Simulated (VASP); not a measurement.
# Geometry relaxation, with input and output: GaN (part 4 of 4)

GaN (P6₃mc, 4 atoms in the cell); Kohn-Sham DFT of a periodic cell, PBE, VASP PAW PBE potentials, recommended, no spin polarisation (VASP 6.6.1); cutoff 200 eV, 12×12×6 k-mesh, Gaussian smearing of 0.02 eV. The structure derives from an entry of the Crystallography Open Database.

Geometry of the input (Å; fractional positions):
```
2.9556  -0.0000  0.0000
-1.4778  2.5596  -0.0000
0.0000  -0.0000  4.8116
Ga 0.3333  0.6667  0.9993
Ga 0.6667  0.3333  0.4993
N  0.3333  0.6667  0.3757
N  0.6667  0.3333  0.8757
```

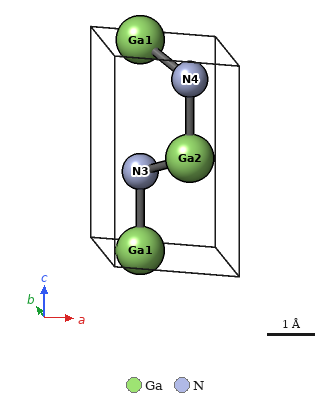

Fig. 1: The geometry at step 11, counting from 0 (ball-and-stick view of the cell of the calculation, seen slightly off an axis; atoms are numbered from 1 in the order of the input).

Parts of OUTCAR, continued:
```
 k-point     1 :       0.0000    0.0000    0.0000
  band No.  band energies     occupation
      1     -10.1952      2.00000
      2      -8.3206      2.00000
      3      -5.0035      2.00000
      4      -4.9230      2.00000
      5      -4.9230      2.00000
      6      -4.7713      2.00000
      7      -4.7713      2.00000
      8      -4.3051      2.00000
      9      -4.3051      2.00000
     10      -4.0923      2.00000
     11      -4.0923      2.00000
     12      -2.9225      2.00000
     13      -0.1071      2.00000
     14       8.0466      2.00000
     15       8.0466      2.00000
     16       9.3153      2.00000
     17       9.6610      2.00000
     18       9.6610      2.00000
     19      13.0038      0.00000
     20      15.7300      0.00000
     21      20.8216      0.00000
     22      21.3289      0.00000

 k-point     2 :       0.0833    0.0000    0.0000
  band No.  band energies     occupation
      1     -10.0883      2.00000
      2      -8.2748      2.00000
      3      -4.9921      2.00000
      4      -4.9025      2.00000
      5      -4.8983      2.00000
      6      -4.7618      2.00000
      7      -4.7384      2.00000
      8      -4.3144      2.00000
      9      -4.3059      2.00000
     10      -4.1147      2.00000
     11      -4.0878      2.00000
     12      -2.8345      2.00000
     13       0.0400      2.00000
     14       7.4538      2.00000
     15       7.8302      2.00000
     16       9.0020      2.00000
     17       9.2378      2.00000
     18       9.5747      2.00000
     19      13.5261      0.00000
     20      16.2408      0.00000
     21      20.4176      0.00000
     22      20.7771      0.00000

 k-point     3 :       0.1667    0.0000    0.0000
  band No.  band energies     occupation
      1      -9.7822      2.00000
      2      -8.1583      2.00000
      3      -4.9632      2.00000
      4      -4.8604      2.00000
      5      -4.8077      2.00000
      6      -4.6998      2.00000
      7      -4.6392      2.00000
      8      -4.3363      2.00000
      9      -4.2742      2.00000
     10      -4.1773      2.00000
     11      -4.0410      2.00000
     12      -2.6125      2.00000
     13       0.4759      2.00000
     14       5.9727      2.00000
     15       7.3713      2.00000
     16       7.8136      2.00000
     17       8.9826      2.00000
     18       9.2849      2.00000
     19      14.5069      0.00000
     20      17.2179      0.00000
     21      19.2659      0.00000
     22      20.2639      0.00000

 k-point     4 :       0.2500    0.0000    0.0000
  band No.  band energies     occupation
      1      -9.3457      2.00000
      2      -8.0361      2.00000
      3      -4.9255      2.00000
      4      -4.8222      2.00000
      5      -4.8064      2.00000
      6      -4.6192      2.00000
      7      -4.5508      2.00000
      8      -4.4254      2.00000
      9      -4.2768      2.00000
     10      -4.2629      2.00000
     11      -4.0462      2.00000
     12      -2.3554      2.00000
     13       1.0948      2.00000
     14       4.1212      2.00000
     15       6.2025      2.00000
     16       6.5661      2.00000
     17       8.3000      2.00000
     18       8.7990      2.00000
     19      15.2133      0.00000
     20      17.2928      0.00000
     21      18.0979      0.00000
     22      20.1880      0.00000

 k-point     5 :       0.3333    0.0000    0.0000
  band No.  band energies     occupation
      1      -8.8655      2.00000
      2      -7.9274      2.00000
      3      -4.8666      2.00000
      4      -4.7684      2.00000
      5      -4.6816      2.00000
      6      -4.4567      2.00000
      7      -4.3929      2.00000
      8      -4.3404      2.00000
      9      -4.1875      2.00000
     10      -4.1547      2.00000
     11      -4.0289      2.00000
     12      -2.1017      2.00000
     13       1.8511      2.00000
     14       2.6476      2.00000
     15       4.8974      2.00000
     16       6.0004      2.00000
     17       7.5488      2.00000
     18       8.4527      2.00000
     19      15.5081      0.00000
     20      16.9552      0.00000
     21      17.2491      0.00000
     22      20.5989      0.00000

 [... the levels of 18 k-points are left out ...]

 k-point    24 :       0.3333    0.0000    0.1667
  band No.  band energies     occupation
      1      -8.7824      2.00000
      2      -7.9589      2.00000
      3      -4.8809      2.00000
      4      -4.7426      2.00000
      5      -4.7174      2.00000
      6      -4.4462      2.00000
      7      -4.4201      2.00000
      8      -4.3211      2.00000
      9      -4.1853      2.00000
     10      -4.0973      2.00000
     11      -4.0324      2.00000
     12      -2.4450      2.00000
     13       1.8912      2.00000
     14       3.3127      2.00000
     15       4.5957      2.00000
     16       6.1573      2.00000
     17       7.7235      2.00000
     18       8.3250      2.00000
     19      15.1041      0.00000
     20      16.4002      0.00000
     21      18.4151      0.00000
     22      20.1604      0.00000

 [... further k-points ...]

------------------------ aborting loop because EDIFF is reached ----------------------------------------

  FORCE on cell =-STRESS in cart. coord.  units (eV):
  Direction    XX          YY          ZZ          XY          YZ          ZX
  --------------------------------------------------------------------------------------
  -------------------------------------------------------------------------------------
  Total       -0.0009173     -0.0009173     -0.0025087      0.0000000      0.0000000      0.0000000
  in kB       -0.0441455     -0.0441455     -0.1207373      0.0000000      0.0000000      0.0000000
  external PRESSURE =      -0.0696761 kB  Pullay stress =       0.0000000 kB

 VOLUME and BASIS-vectors are now :
 -----------------------------------------------------------------------------
  energy-cutoff  :      200.00
  volume of cell :       33.29
      direct lattice vectors                 reciprocal lattice vectors
     2.863843989  0.000000000 -0.000000000     0.349181032  0.201599763 -0.000000000
    -1.431921995  2.480161644  0.000000000    -0.000000000  0.403199526 -0.000000000
     0.000000000  0.000000000  4.686970076     0.000000000 -0.000000000  0.213357453

 POSITION                                       TOTAL-FORCE (eV/Angst)
 -----------------------------------------------------------------------------------
     -0.00000      1.65344      0.00150        -0.000000     -0.000000      0.001368
      1.43192      0.82672      2.34499        -0.000000      0.000000      0.001368
     -0.00000      1.65344      1.75611         0.000000     -0.000000     -0.001368
      1.43192      0.82672      4.09960         0.000000     -0.000000     -0.001368
 -----------------------------------------------------------------------------------
    total drift:                                0.000006      0.000030      0.002736

  FREE ENERGIE OF THE ION-ELECTRON SYSTEM (eV)
  ---------------------------------------------------
  free  energy   TOTEN  =       -22.5214046463 eV

  energy  without entropy=      -22.5214046463  energy(sigma->0) =      -22.52140465

 reached required accuracy - stopping structural energy minimisation
```

CONTCAR:
```
GaN
   1.00000000000000
     2.8638439890090681    0.0000000000017741   -0.0000000000000000
    -1.4319219945514450    2.4801616441362624    0.0000000000000000
     0.0000000000000000    0.0000000000000000    4.6869700761370350
  Ga              N
     2     2
Direct
     0.3333333300000021    0.6666666699999979    0.0003208489110673
     0.6666666699999979    0.3333333300000021    0.5003208489110677
     0.3333333300000021    0.6666666699999979    0.3746791510889327
     0.6666666699999979    0.3333333300000021    0.8746791510889325

  0.00000000E+00  0.00000000E+00  0.00000000E+00
  0.00000000E+00  0.00000000E+00  0.00000000E+00
  0.00000000E+00  0.00000000E+00  0.00000000E+00
  0.00000000E+00  0.00000000E+00  0.00000000E+00
```

Trajectory as extended XYZ (Å, eV, eV/Å), 22 frames, from step=0 to step=21:
```
4
Lattice="2.9556 0.0000 0.0000 -1.4778 2.5596 0.0000 0.0000 0.0000 4.8116" Properties=species:S:1:pos:R:3:forces:R:3 step=0 energy=-21.76538
Ga    0.0000    1.7064    4.8081    0.0000   0.0000   0.0753
Ga    1.4778    0.8532    2.4023    0.0000   0.0000   0.0753
N     0.0000    1.7064    1.8078    0.0000   0.0000  -0.0753
N     1.4778    0.8532    4.2136    0.0000   0.0000  -0.0753
4
Lattice="2.3415 0.0000 0.0000 -1.1708 2.0278 0.0000 0.0000 0.0000 3.8345" Properties=species:S:1:pos:R:3:forces:R:3 step=1 energy=13.65021
Ga    0.0000    1.3519    0.0001    0.0000   0.0000   1.1097
Ga    1.1708    0.6759    1.9174    0.0000   0.0000   1.1097
N     0.0000    1.3519    1.4378    0.0000   0.0000  -1.1097
N     1.1708    0.6759    3.3550    0.0000   0.0000  -1.1097
4
Lattice="2.8850 0.0000 0.0000 -1.4425 2.4985 0.0000 0.0000 0.0000 4.6992" Properties=species:S:1:pos:R:3:forces:R:3 step=2 energy=-22.49179
Ga    0.0000    1.6657    4.6955    0.0000   0.0000   0.1339
Ga    1.4425    0.8328    2.3459    0.0000   0.0000   0.1339
N     0.0000    1.6657    1.7660    0.0000   0.0000  -0.1339
N     1.4425    0.8328    4.1156    0.0000   0.0000  -0.1339
4
Lattice="2.8720 0.0000 0.0000 -1.4360 2.4872 0.0000 0.0000 0.0000 4.6786" Properties=species:S:1:pos:R:3:forces:R:3 step=3 energy=-22.51830
Ga    0.0000    1.6582    4.6749    0.0000   0.0000   0.1381
Ga    1.4360    0.8291    2.3356    0.0000   0.0000   0.1381
N     0.0000    1.6582    1.7581    0.0000   0.0000  -0.1381
N     1.4360    0.8291    4.0974    0.0000   0.0000  -0.1381
4
Lattice="2.8681 0.0000 0.0000 -1.4341 2.4839 0.0000 0.0000 0.0000 4.6724" Properties=species:S:1:pos:R:3:forces:R:3 step=4 energy=-22.51969
Ga    0.0000    1.6559    4.6687    0.0000   0.0000   0.1395
Ga    1.4341    0.8280    2.3325    0.0000   0.0000   0.1395
N     0.0000    1.6559    1.7558    0.0000   0.0000  -0.1395
N     1.4341    0.8280    4.0920    0.0000   0.0000  -0.1395
4
Lattice="2.8699 0.0000 0.0000 -1.4349 2.4854 0.0000 0.0000 0.0000 4.6752" Properties=species:S:1:pos:R:3:forces:R:3 step=5 energy=-22.51944
Ga    0.0000    1.6569    4.6715    0.0000   0.0000   0.1389
Ga    1.4349    0.8285    2.3339    0.0000   0.0000   0.1389
N     0.0000    1.6569    1.7569    0.0000   0.0000  -0.1389
N     1.4349    0.8285    4.0944    0.0000   0.0000  -0.1389
4
Lattice="2.8682 0.0000 0.0000 -1.4341 2.4840 0.0000 0.0000 0.0000 4.6795" Properties=species:S:1:pos:R:3:forces:R:3 step=6 energy=-22.51999
Ga    0.0000    1.6560    0.0018    0.0000   0.0000  -0.1531
Ga    1.4341    0.8280    2.3416    0.0000   0.0000  -0.1531
N     0.0000    1.6560    1.7530    0.0000   0.0000   0.1531
N     1.4341    0.8280    4.0927    0.0000   0.0000   0.1531
4
Lattice="2.8689 0.0000 0.0000 -1.4344 2.4845 0.0000 0.0000 0.0000 4.6778" Properties=species:S:1:pos:R:3:forces:R:3 step=7 energy=-22.52043
Ga    0.0000    1.6563    4.6774    0.0000   0.0000  -0.0349
Ga    1.4344    0.8282    2.3385    0.0000   0.0000  -0.0349
N     0.0000    1.6563    1.7545    0.0000   0.0000   0.0349
N     1.4344    0.8282    4.0934    0.0000   0.0000   0.0349
4
Lattice="2.8622 0.0000 -0.0000 -1.4311 2.4788 0.0000 0.0000 0.0000 4.6827" Properties=species:S:1:pos:R:3:forces:R:3 step=8 energy=-22.52091
Ga    0.0000    1.6525    0.0004    0.0000   0.0000   0.0590
Ga    1.4311    0.8263    2.3417    0.0000   0.0000   0.0590
N     0.0000    1.6525    1.7556    0.0000   0.0000  -0.0590
N     1.4311    0.8263    4.0969    0.0000   0.0000  -0.0590
4
Lattice="2.8648 0.0000 -0.0000 -1.4324 2.4810 0.0000 0.0000 0.0000 4.6808" Properties=species:S:1:pos:R:3:forces:R:3 step=9 energy=-22.52120
Ga    0.0000    1.6540    0.0001    0.0000   0.0000   0.0232
Ga    1.4324    0.8270    2.3405    0.0000   0.0000   0.0232
N     0.0000    1.6540    1.7552    0.0000   0.0000  -0.0232
N     1.4324    0.8270    4.0956    0.0000   0.0000  -0.0232
4
Lattice="2.8643 0.0000 -0.0000 -1.4322 2.4806 0.0000 0.0000 0.0000 4.6861" Properties=species:S:1:pos:R:3:forces:R:3 step=10 energy=-22.52133
Ga    0.0000    1.6537    0.0006    0.0000   0.0000   0.0443
Ga    1.4322    0.8269    2.3437    0.0000   0.0000   0.0443
N     0.0000    1.6537    1.7567    0.0000   0.0000  -0.0443
N     1.4322    0.8269    4.0997    0.0000   0.0000  -0.0443
4
Lattice="2.8644 0.0000 -0.0000 -1.4322 2.4806 0.0000 0.0000 0.0000 4.6855" Properties=species:S:1:pos:R:3:forces:R:3 step=11 energy=-22.52134
Ga    0.0000    1.6538    0.0006    0.0000   0.0000   0.0421
Ga    1.4322    0.8269    2.3433    0.0000   0.0000   0.0421
N     0.0000    1.6538    1.7565    0.0000   0.0000  -0.0421
N     1.4322    0.8269    4.0993    0.0000   0.0000  -0.0421
4
Lattice="2.8644 0.0000 -0.0000 -1.4322 2.4807 0.0000 0.0000 0.0000 4.6864" Properties=species:S:1:pos:R:3:forces:R:3 step=12 energy=-22.52139
Ga    0.0000    1.6538    0.0014    0.0000   0.0000  -0.0049
Ga    1.4322    0.8269    2.3446    0.0000   0.0000  -0.0049
N     0.0000    1.6538    1.7560    0.0000   0.0000   0.0049
N     1.4322    0.8269    4.0992    0.0000   0.0000   0.0049
4
Lattice="2.8644 0.0000 -0.0000 -1.4322 2.4807 0.0000 0.0000 0.0000 4.6863" Properties=species:S:1:pos:R:3:forces:R:3 step=13 energy=-22.52139
Ga    0.0000    1.6538    0.0013    0.0000   0.0000   0.0015
Ga    1.4322    0.8269    2.3445    0.0000   0.0000   0.0015
N     0.0000    1.6538    1.7561    0.0000   0.0000  -0.0015
N     1.4322    0.8269    4.0992    0.0000   0.0000  -0.0015
4
Lattice="2.8638 0.0000 -0.0000 -1.4319 2.4801 0.0000 0.0000 0.0000 4.6863" Properties=species:S:1:pos:R:3:forces:R:3 step=14 energy=-22.52140
Ga    0.0000    1.6534    0.0015    0.0000   0.0000  -0.0038
Ga    1.4319    0.8267    2.3447    0.0000   0.0000  -0.0038
N     0.0000    1.6534    1.7558    0.0000   0.0000   0.0038
N     1.4319    0.8267    4.0990    0.0000   0.0000   0.0038
4
Lattice="2.8639 0.0000 -0.0000 -1.4320 2.4802 0.0000 0.0000 0.0000 4.6863" Properties=species:S:1:pos:R:3:forces:R:3 step=15 energy=-22.52140
Ga    0.0000    1.6535    0.0015    0.0000   0.0000  -0.0022
Ga    1.4320    0.8267    2.3446    0.0000   0.0000  -0.0022
N     0.0000    1.6535    1.7559    0.0000   0.0000   0.0022
N     1.4320    0.8267    4.0991    0.0000   0.0000   0.0022
4
Lattice="2.8639 0.0000 -0.0000 -1.4320 2.4802 0.0000 0.0000 0.0000 4.6863" Properties=species:S:1:pos:R:3:forces:R:3 step=16 energy=-22.52140
Ga    0.0000    1.6535    0.0015    0.0000   0.0000  -0.0032
Ga    1.4320    0.8267    2.3446    0.0000   0.0000  -0.0032
N     0.0000    1.6535    1.7559    0.0000   0.0000   0.0032
N     1.4320    0.8267    4.0991    0.0000   0.0000   0.0032
4
Lattice="2.8637 0.0000 -0.0000 -1.4319 2.4800 0.0000 0.0000 0.0000 4.6870" Properties=species:S:1:pos:R:3:forces:R:3 step=17 energy=-22.52140
Ga    0.0000    1.6534    0.0015    0.0000   0.0000   0.0053
Ga    1.4319    0.8267    2.3450    0.0000   0.0000   0.0053
N     0.0000    1.6534    1.7561    0.0000   0.0000  -0.0053
N     1.4319    0.8267    4.0996    0.0000   0.0000  -0.0053
4
Lattice="2.8638 0.0000 -0.0000 -1.4319 2.4801 0.0000 0.0000 0.0000 4.6868" Properties=species:S:1:pos:R:3:forces:R:3 step=18 energy=-22.52140
Ga    0.0000    1.6534    0.0015    0.0000   0.0000   0.0028
Ga    1.4319    0.8267    2.3449    0.0000   0.0000   0.0028
N     0.0000    1.6534    1.7561    0.0000   0.0000  -0.0028
N     1.4319    0.8267    4.0995    0.0000   0.0000  -0.0028
4
Lattice="2.8639 0.0000 -0.0000 -1.4319 2.4802 0.0000 0.0000 0.0000 4.6871" Properties=species:S:1:pos:R:3:forces:R:3 step=19 energy=-22.52140
Ga    0.0000    1.6535    0.0015    0.0000   0.0000   0.0010
Ga    1.4319    0.8267    2.3451    0.0000   0.0000   0.0010
N     0.0000    1.6535    1.7561    0.0000   0.0000  -0.0010
N     1.4319    0.8267    4.0997    0.0000   0.0000  -0.0010
4
Lattice="2.8638 0.0000 -0.0000 -1.4319 2.4802 0.0000 0.0000 0.0000 4.6870" Properties=species:S:1:pos:R:3:forces:R:3 step=20 energy=-22.52140
Ga    0.0000    1.6534    0.0015    0.0000   0.0000   0.0022
Ga    1.4319    0.8267    2.3450    0.0000   0.0000   0.0022
N     0.0000    1.6534    1.7561    0.0000   0.0000  -0.0022
N     1.4319    0.8267    4.0996    0.0000   0.0000  -0.0022
4
Lattice="2.8638 0.0000 -0.0000 -1.4319 2.4802 0.0000 0.0000 0.0000 4.6870" Properties=species:S:1:pos:R:3:forces:R:3 step=21 energy=-22.52140
Ga    0.0000    1.6534    0.0015    0.0000   0.0000   0.0014
Ga    1.4319    0.8267    2.3450    0.0000   0.0000   0.0014
N     0.0000    1.6534    1.7561    0.0000   0.0000  -0.0014
N     1.4319    0.8267    4.0996    0.0000   0.0000  -0.0014
```

Results in brief:

- outcome: converged
- space group (tolerance 0.01 Å): P6₃mc (186)
- electrons treated: 36
- free energy: −22.5214 eV
- Fermi energy: 9.833 eV
- gap on the k-point mesh: 3.34 eV
- pressure: −0.01 GPa
- final volume: 33.29 Å³
- largest force (length of the vector) at the end: 0.001 eV/Å
- final cell: a = 2.864 Å, b = 2.864 Å, c = 4.687 Å, α = 90.00°, β = 90.00°, γ = 120.00°
- hardware: 1 thread of Intel Xeon @ 2.50GHz (Skylake/Cascade Lake), 64 GiB of memory available, shared host
- wall time: 3.1 min
- peak memory: 0.13 GiB

Remarks:

The volume changed by more than 5 % on the plane waves of the start, so the result carries a basis error; a second relaxation from the end is advised.

A closer look at the VASP input:

There is a fault in the input of the VASP run above. ENCUT = 200 eV lies below the default cutoff (ENMAX) of the N potential. An incomplete basis shows most in the stress, where it acts as a false pressure (Pulay stress), and so also in a relaxed cell. The usual choice for stresses is about 1.3 times the largest ENMAX.

So the calculation was run again with this line in the INCAR, all else as before:

```
ENCUT = 520
```

|  | first run | second run |
| --- | --- | --- |
| relaxed volume per atom (Å³) | 8.32 | 11.69 |
| relaxed length of the first cell vector (Å) | 2.864 | 3.212 |
| relaxed length of the third cell vector (Å) | 4.687 | 5.234 |
| gap on the k mesh (eV) | 3.34 | 1.76 |

With the change the relaxed volume per atom grows by 3.37 Å³ (41 %) and the gap falls by 1.58 eV. As far as this setting goes, the second run's values are the better ones. But the second run ends far from its input cell, whose plane waves it kept, so it should be relaxed again from there. The other settings and the input cell are as before, and weren't tested.

Both runs used VASP 6.6.1, the later one in a build with local bug fixes that don't change this comparison. The second took 5.5 min on one core of an Intel Xeon Platinum 8375C, on a shared host.

The run was launched with:

```sh
cat potpaw_PBE.64/Ga_d/POTCAR potpaw_PBE.64/N/POTCAR > POTCAR
mpirun -np 1 vasp_std > vasp.out
```
